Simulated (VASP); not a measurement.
**Run report: C, geometry relaxation (part 3 of 3)**

Continued. System: C (4 atoms in the cell). Method: Kohn-Sham DFT of a periodic cell, PBE with D3(BJ), VASP PAW PBE potentials, recommended, no spin polarisation (VASP 6.6.1); cutoff 200 eV, 15×15×6 k-mesh, Gaussian smearing of 0.02 eV. The structure derives from an entry of the Crystallography Open Database.

Geometry of the input (Å; fractional positions):
```
2.3645  -0.0000  0.0000
-1.1822  2.0477  -0.0000
0.0000  0.0000  5.2723
C  0.0000  0.0000  0.7500
C  0.0000  0.0000  0.2500
C  0.3333  0.6667  0.7500
C  0.6667  0.3333  0.2500
```

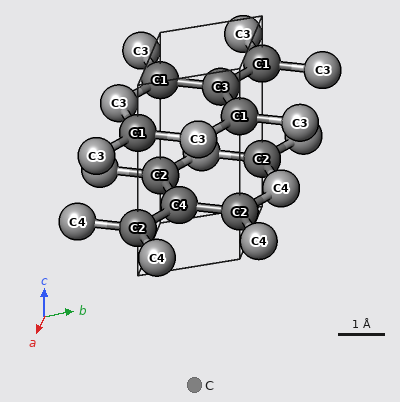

Figure 1. The geometry at step 5, counting from 0 (ball-and-stick view of the cell of the calculation, seen at an oblique angle; neighbours outside the cell are drawn fainter; atoms are numbered from 1 in the order of the input).

### Parts of OUTCAR, continued
```
 -----------------------------------------------------------------------------------
     -0.00000     -0.00000      3.71657         0.000000     -0.000000      0.000000
      0.00000     -0.00000      1.23886        -0.000000     -0.000000     -0.000000
     -0.00000      1.33484      3.71657         0.000000      0.000000      0.000000
      1.15600      0.66742      1.23886        -0.000000     -0.000000     -0.000000
 -----------------------------------------------------------------------------------
    total drift:                               -0.000000     -0.000000     -0.000000

  FREE ENERGIE OF THE ION-ELECTRON SYSTEM (eV)
  ---------------------------------------------------
  free  energy   TOTEN  =       -35.8137153938 eV

  energy  without entropy=      -35.8136493904  energy(sigma->0) =      -35.81368239

[... ionic steps 4 to 7 ...]

--------------------------------------- Ionic step        8  -------------------------------------------

 number of electron      16.0000015 magnetization

------------------------ aborting loop because EDIFF is reached ----------------------------------------

 Edisp (eV)   -0.78751

 E8    (eV) :    -0.2275

  FORCE on cell =-STRESS in cart. coord.  units (eV):
  Direction    XX          YY          ZZ          XY          YZ          ZX
  --------------------------------------------------------------------------------------
  -------------------------------------------------------------------------------------
  Total       0.00405     0.00405    -0.00990    -0.00000     0.00000     0.00000
  in kB       0.28422     0.28422    -0.69547    -0.00000     0.00000     0.00000
  external pressure =       -0.04 kB  Pullay stress =        0.00 kB

 VOLUME and BASIS-vectors are now :
 -----------------------------------------------------------------------------
  energy-cutoff  :      200.00
  volume of cell :       22.80
      direct lattice vectors                 reciprocal lattice vectors
     2.337828610  0.000000000 -0.000000000     0.427747353  0.246960050  0.000000000
    -1.168914305  2.024618965 -0.000000000    -0.000000000  0.493920099  0.000000000
    -0.000000000 -0.000000000  4.817659096    -0.000000000  0.000000000  0.207569689

 POSITION                                       TOTAL-FORCE (eV/Angst)
 -----------------------------------------------------------------------------------
     -0.00000     -0.00000      3.61324         0.000000      0.000000     -0.000000
     -1.16891      2.02462      1.20441        -0.000000     -0.000000      0.000000
     -0.00000      1.34975      3.61324        -0.000000      0.000000      0.000000
      1.16891      0.67487      1.20441         0.000000     -0.000000      0.000000
 -----------------------------------------------------------------------------------
    total drift:                                0.000000      0.000000     -0.000000

  FREE ENERGIE OF THE ION-ELECTRON SYSTEM (eV)
  ---------------------------------------------------
  free  energy   TOTEN  =       -35.9055259815 eV

  energy  without entropy=      -35.9054495103  energy(sigma->0) =      -35.90548775

--------------------------------------- Ionic step        9  -------------------------------------------

 number of electron      16.0000015 magnetization

------------------------ aborting loop because EDIFF is reached ----------------------------------------

 Edisp (eV)   -0.78751

 E8    (eV) :    -0.2275

  FORCE on cell =-STRESS in cart. coord.  units (eV):
  Direction    XX          YY          ZZ          XY          YZ          ZX
  --------------------------------------------------------------------------------------
  -------------------------------------------------------------------------------------
  Total       0.00126     0.00126    -0.01014    -0.00000     0.00000    -0.00000
  in kB       0.08853     0.08853    -0.71267    -0.00000     0.00000    -0.00000
  external pressure =       -0.18 kB  Pullay stress =        0.00 kB

 VOLUME and BASIS-vectors are now :
 -----------------------------------------------------------------------------
  energy-cutoff  :      200.00
  volume of cell :       22.80
      direct lattice vectors                 reciprocal lattice vectors
     2.337846739  0.000000000 -0.000000000     0.427744036  0.246958135  0.000000000
    -1.168923369  2.024634664 -0.000000000    -0.000000000  0.493916269  0.000000000
    -0.000000000 -0.000000000  4.817668743    -0.000000000  0.000000000  0.207569273

 POSITION                                       TOTAL-FORCE (eV/Angst)
 -----------------------------------------------------------------------------------
     -0.00000     -0.00000      3.61325         0.000000     -0.000000      0.000000
     -0.00000     -0.00000      1.20442        -0.000000      0.000000      0.000000
     -0.00000      1.34976      3.61325         0.000000      0.000000     -0.000000
      1.16892      0.67488      1.20442         0.000000      0.000000     -0.000000
 -----------------------------------------------------------------------------------
    total drift:                               -0.000000      0.000000     -0.000000

  FREE ENERGIE OF THE ION-ELECTRON SYSTEM (eV)
  ---------------------------------------------------
  free  energy   TOTEN  =       -35.9055260266 eV

  energy  without entropy=      -35.9054495697  energy(sigma->0) =      -35.90548780

--------------------------------------- Ionic step       10  -------------------------------------------

 number of electron      16.0000015 magnetization

 Free energy of the ion-electron system (eV)
  ---------------------------------------------------
  ext. energy  EPLUGINS =         0.00000000
  ---------------------------------------------------
  free energy    TOTEN  =       -35.11797576 eV

  energy without entropy =      -35.11789922  energy(sigma->0) =      -35.11793749

 E-fermi :   9.5539     XC(G=0): -13.0065

 val. band max:        9.5528779314   @ k =   0.3333   0.3333   0.3333
 cond. band min:       9.6750099683   @ k =   0.3333   0.3333   0.5000
 fundamental gap:      0.1221320369
 Fermi energy:         9.5539256787

 k-point     1 :       0.0000    0.0000    0.0000
  band No.  band energies     occupation
      1     -12.8721      2.00000
      2     -10.5298      2.00000
      3      -2.4502      2.00000
      4       5.1294      2.00000
      5       6.7776      2.00000
      6       6.7776      2.00000
      7       6.9870      2.00000
      8       6.9870      2.00000
      9      18.7216      0.00000
     10      18.9824      0.00000
     11      18.9824      0.00000
     12      19.4195      0.00000

 k-point     2 :       0.0667   -0.0000    0.0000
  band No.  band energies     occupation
      1     -12.7506      2.00000
      2     -10.4189      2.00000
      3      -2.2994      2.00000
      4       5.4280      2.00000
      5       6.2189      2.00000
      6       6.4578      2.00000
      7       6.7109      2.00000
      8       6.7730      2.00000
      9      18.7655      0.00000
     10      18.9822      0.00000
     11      19.5204      0.00000
     12      19.7978      0.00000

 k-point     3 :       0.1333   -0.0000    0.0000
  band No.  band energies     occupation
      1     -12.3885      2.00000
      2     -10.0869      2.00000
      3      -1.8496      2.00000
      4       4.8319      2.00000
      5       5.5291      2.00000
      6       5.7162      2.00000
      7       5.7909      2.00000
      8       6.3795      2.00000
      9      18.6931      0.00000
     10      19.1009      0.00000
     11      20.1343      0.00000
     12      20.3625      0.00000

 k-point     4 :       0.2000    0.0000    0.0000
  band No.  band energies     occupation
      1     -11.7862      2.00000
      2      -9.5349      2.00000
      3      -1.1093      2.00000
      4       2.9251      2.00000
      5       3.8531      2.00000
      6       4.8427      2.00000
      7       5.5761      2.00000
      8       6.3624      2.00000
      9      18.1857      0.00000
     10      18.2942      0.00000
     11      19.4776      0.00000
     12      20.4509      0.00000

 k-point     5 :       0.2667   -0.0000    0.0000
  band No.  band energies     occupation
      1     -10.9471      2.00000
      2      -8.7683      2.00000
      3      -0.0848      2.00000
      4       0.9292      2.00000
      5       1.9584      2.00000
      6       4.0229      2.00000
      7       4.7928      2.00000
      8       7.1073      2.00000
      9      15.6982      0.00000
     10      17.8171      0.00000
     11      19.5619      0.00000
     12      19.7852      0.00000

 [... the levels of 18 k-points are left out ...]

 k-point    24 :       0.4000    0.2000    0.0000
  band No.  band energies     occupation
      1      -5.7851      2.00000
      2      -5.2501      2.00000
      3      -3.8526      2.00000
      4      -3.6438      2.00000
      5      -0.4412      2.00000
      6       0.7388      2.00000
      7       5.5255      2.00000
      8       7.6906      2.00000
      9      11.7310      0.00000
     10      13.3715      0.00000
     11      21.1286      0.00000
     12      24.1407      0.00000

 [... further k-points ...]

------------------------ aborting loop because EDIFF is reached ----------------------------------------

 Edisp (eV)   -0.78755

 E8    (eV) :    -0.2275

  FORCE on cell =-STRESS in cart. coord.  units (eV):
  Direction    XX          YY          ZZ          XY          YZ          ZX
  --------------------------------------------------------------------------------------
  -------------------------------------------------------------------------------------
  Total       0.00032     0.00032    -0.00030    -0.00000     0.00000     0.00000
  in kB       0.02236     0.02236    -0.02093    -0.00000     0.00000     0.00000
  external pressure =        0.01 kB  Pullay stress =        0.00 kB

 VOLUME and BASIS-vectors are now :
 -----------------------------------------------------------------------------
  energy-cutoff  :      200.00
  volume of cell :       22.80
      direct lattice vectors                 reciprocal lattice vectors
     2.337850862  0.000000000 -0.000000000     0.427743282  0.246957699  0.000000000
    -1.168925431  2.024638235 -0.000000000    -0.000000000  0.493915398  0.000000000
    -0.000000000 -0.000000000  4.817256610     0.000000000  0.000000000  0.207587032

 POSITION                                       TOTAL-FORCE (eV/Angst)
 -----------------------------------------------------------------------------------
     -1.16893      2.02464      3.61294         0.000000     -0.000000      0.000000
      2.33785      0.00000      1.20431        -0.000000      0.000000     -0.000000
     -0.00000      1.34976      3.61294         0.000000     -0.000000      0.000000
      1.16893      0.67488      1.20431        -0.000000      0.000000     -0.000000
 -----------------------------------------------------------------------------------
    total drift:                               -0.000000      0.000000      0.000000

  FREE ENERGIE OF THE ION-ELECTRON SYSTEM (eV)
  ---------------------------------------------------
  free  energy   TOTEN  =       -35.9055265050 eV

  energy  without entropy=      -35.9054499607  energy(sigma->0) =      -35.90548823

 reached required accuracy - stopping structural energy minimisation
```

### CONTCAR
```
C
   1.00000000000000
     2.3378508617154976    0.0000000000007071   -0.0000000000000000
    -1.1689254309065737    2.0246382350857122   -0.0000000000000000
    -0.0000000000000000   -0.0000000000000000    4.8172566103103005
  C
     4
Direct
     0.0000000000000000    1.0000000000000000    0.7500000000000000
     1.0000000000000000    0.0000000000000000    0.2500000000000000
     0.3333333300000021    0.6666666699999979    0.7500000000000000
     0.6666666699999979    0.3333333300000021    0.2500000000000000

  0.00000000E+00  0.00000000E+00  0.00000000E+00
  0.00000000E+00  0.00000000E+00  0.00000000E+00
  0.00000000E+00  0.00000000E+00  0.00000000E+00
  0.00000000E+00  0.00000000E+00  0.00000000E+00
```

### Trajectory as extended XYZ (Å, eV, eV/Å), 10 frames, from step=0 to step=9
```
4
Lattice="2.3645 0.0000 0.0000 -1.1822 2.0477 0.0000 0.0000 0.0000 5.2723" Properties=species:S:1:pos:R:3:forces:R:3 step=0 energy=-35.43739
C     0.0000    0.0000    3.9542    0.0000   0.0000   0.0000
C     0.0000    0.0000    1.3181    0.0000   0.0000   0.0000
C     0.0000    1.3651    3.9542    0.0000   0.0000   0.0000
C     1.1822    0.6826    1.3181    0.0000   0.0000   0.0000
4
Lattice="2.2656 0.0000 0.0000 -1.1328 1.9621 0.0000 0.0000 -0.0000 4.6753" Properties=species:S:1:pos:R:3:forces:R:3 step=1 energy=-35.48770
C     2.2656    0.0000    3.5064    0.0000   0.0000   0.0000
C    -1.1328    1.9621    1.1688    0.0000   0.0000   0.0000
C     0.0000    1.3081    3.5064    0.0000   0.0000   0.0000
C     1.1328    0.6540    1.1688    0.0000   0.0000   0.0000
4
Lattice="2.3120 0.0000 0.0000 -1.1560 2.0023 0.0000 0.0000 -0.0000 4.9554" Properties=species:S:1:pos:R:3:forces:R:3 step=2 energy=-35.81372
C     0.0000    0.0000    3.7166    0.0000   0.0000   0.0000
C     0.0000    0.0000    1.2389    0.0000   0.0000   0.0000
C     0.0000    1.3348    3.7166    0.0000   0.0000   0.0000
C     1.1560    0.6674    1.2389    0.0000   0.0000   0.0000
4
Lattice="2.3833 -0.0000 0.0000 -1.1916 2.0640 0.0000 -0.0000 -0.0000 4.5805" Properties=species:S:1:pos:R:3:forces:R:3 step=3 energy=-35.62407
C    -1.1916    2.0640    3.4354    0.0000   0.0000   0.0000
C    -1.1916    2.0640    1.1451    0.0000   0.0000   0.0000
C     0.0000    1.3760    3.4354    0.0000   0.0000   0.0000
C     1.1916    0.6880    1.1451    0.0000   0.0000   0.0000
4
Lattice="2.3377 0.0000 0.0000 -1.1688 2.0245 0.0000 -0.0000 -0.0000 4.8205" Properties=species:S:1:pos:R:3:forces:R:3 step=4 energy=-35.90550
C     0.0000    0.0000    3.6154    0.0000   0.0000   0.0000
C     0.0000    0.0000    1.2051    0.0000   0.0000   0.0000
C     0.0000    1.3496    3.6154    0.0000   0.0000   0.0000
C     1.1688    0.6748    1.2051    0.0000   0.0000   0.0000
4
Lattice="2.3382 0.0000 0.0000 -1.1691 2.0249 0.0000 -0.0000 -0.0000 4.8178" Properties=species:S:1:pos:R:3:forces:R:3 step=5 energy=-35.90552
C    -1.1691    2.0249    3.6134    0.0000   0.0000   0.0000
C    -1.1691    2.0249    1.2045    0.0000   0.0000   0.0000
C     0.0000    1.3499    3.6134    0.0000   0.0000   0.0000
C     1.1691    0.6750    1.2045    0.0000   0.0000   0.0000
4
Lattice="2.3371 0.0000 -0.0000 -1.1686 2.0240 -0.0000 0.0000 -0.0000 4.8173" Properties=species:S:1:pos:R:3:forces:R:3 step=6 energy=-35.90549
C     2.3371    0.0000    3.6130    0.0000   0.0000   0.0000
C     0.0000    0.0000    1.2043    0.0000   0.0000   0.0000
C     0.0000    1.3493    3.6130    0.0000   0.0000   0.0000
C     1.1686    0.6747    1.2043    0.0000   0.0000   0.0000
4
Lattice="2.3378 0.0000 -0.0000 -1.1689 2.0246 -0.0000 -0.0000 -0.0000 4.8177" Properties=species:S:1:pos:R:3:forces:R:3 step=7 energy=-35.90553
C     0.0000    0.0000    3.6132    0.0000   0.0000   0.0000
C    -1.1689    2.0246    1.2044    0.0000   0.0000   0.0000
C     0.0000    1.3497    3.6132    0.0000   0.0000   0.0000
C     1.1689    0.6749    1.2044    0.0000   0.0000   0.0000
4
Lattice="2.3378 0.0000 -0.0000 -1.1689 2.0246 -0.0000 -0.0000 -0.0000 4.8177" Properties=species:S:1:pos:R:3:forces:R:3 step=8 energy=-35.90553
C     0.0000    0.0000    3.6133    0.0000   0.0000   0.0000
C     0.0000    0.0000    1.2044    0.0000   0.0000   0.0000
C     0.0000    1.3498    3.6133    0.0000   0.0000   0.0000
C     1.1689    0.6749    1.2044    0.0000   0.0000   0.0000
4
Lattice="2.3379 0.0000 -0.0000 -1.1689 2.0246 -0.0000 -0.0000 -0.0000 4.8173" Properties=species:S:1:pos:R:3:forces:R:3 step=9 energy=-35.90553
C    -1.1689    2.0246    3.6129    0.0000   0.0000   0.0000
C     2.3379    0.0000    1.2043    0.0000   0.0000   0.0000
C     0.0000    1.3498    3.6129    0.0000   0.0000   0.0000
C     1.1689    0.6749    1.2043    0.0000   0.0000   0.0000
```

### Key numbers

| quantity | value |
| --- | --- |
| outcome | converged |
| space group (tolerance 0.01 Å) | P6₃/mmc (194) |
| electrons treated | 16 |
| free energy | −35.9055 eV |
| dispersion energy | −0.7875 eV |
| gap on the k-point mesh | none (metallic) |
| pressure | 0.00 GPa |
| final volume | 22.80 Å³ |
| largest force (length of the vector) at the end | under 0.001 eV/Å |
| final cell | a = 2.338 Å, b = 2.338 Å, c = 4.817 Å, α = 90.00°, β = 90.00°, γ = 120.00° |
| wall time | 17 s (CPU time 62 s) |
| peak memory | 0.1 GiB |

### Notes

The volume changed by more than 5 % on the plane waves of the start, so the result carries a basis error; a second relaxation from the end is advised.

Hardware used: 4 MPI ranks of AMD EPYC 7R13 (Zen 3). The host was shared with other jobs.

Refining the calculation:

A setting needs another look in the VASP run above. ENCUT = 200 eV lies below the default cutoff (ENMAX) of the C potential. An incomplete basis shows most in the stress, where it acts as a false pressure (Pulay stress), and so also in a relaxed cell. The usual choice for stresses is about 1.3 times the largest ENMAX.

The run was repeated with this line in the INCAR, and nothing else changed:

```
ENCUT = 520
```

|  | first run | second run |
| --- | --- | --- |
| relaxed volume per atom (Å³) | 5.70 | 8.31 |
| relaxed length of the first cell vector (Å) | 2.338 | 2.465 |
| relaxed length of the third cell vector (Å) | 4.817 | 6.315 |

With the change the relaxed volume per atom grows by 2.61 Å³ (46 %). As far as this setting goes, the second run's values are the better ones. But the second run ends far from its input cell, whose plane waves it kept, so it should be relaxed again from there. The other settings and the input cell are as before, and weren't tested.

Both runs used VASP 6.6.1, the later one in a build with local bug fixes that don't change this comparison. The second took 99 s on one core of an Intel Xeon 6975P-C, on a shared host.

The run was started with:

```sh
cat potpaw_PBE.64/C/POTCAR > POTCAR
mpirun -np 4 vasp_std > vasp.out
```
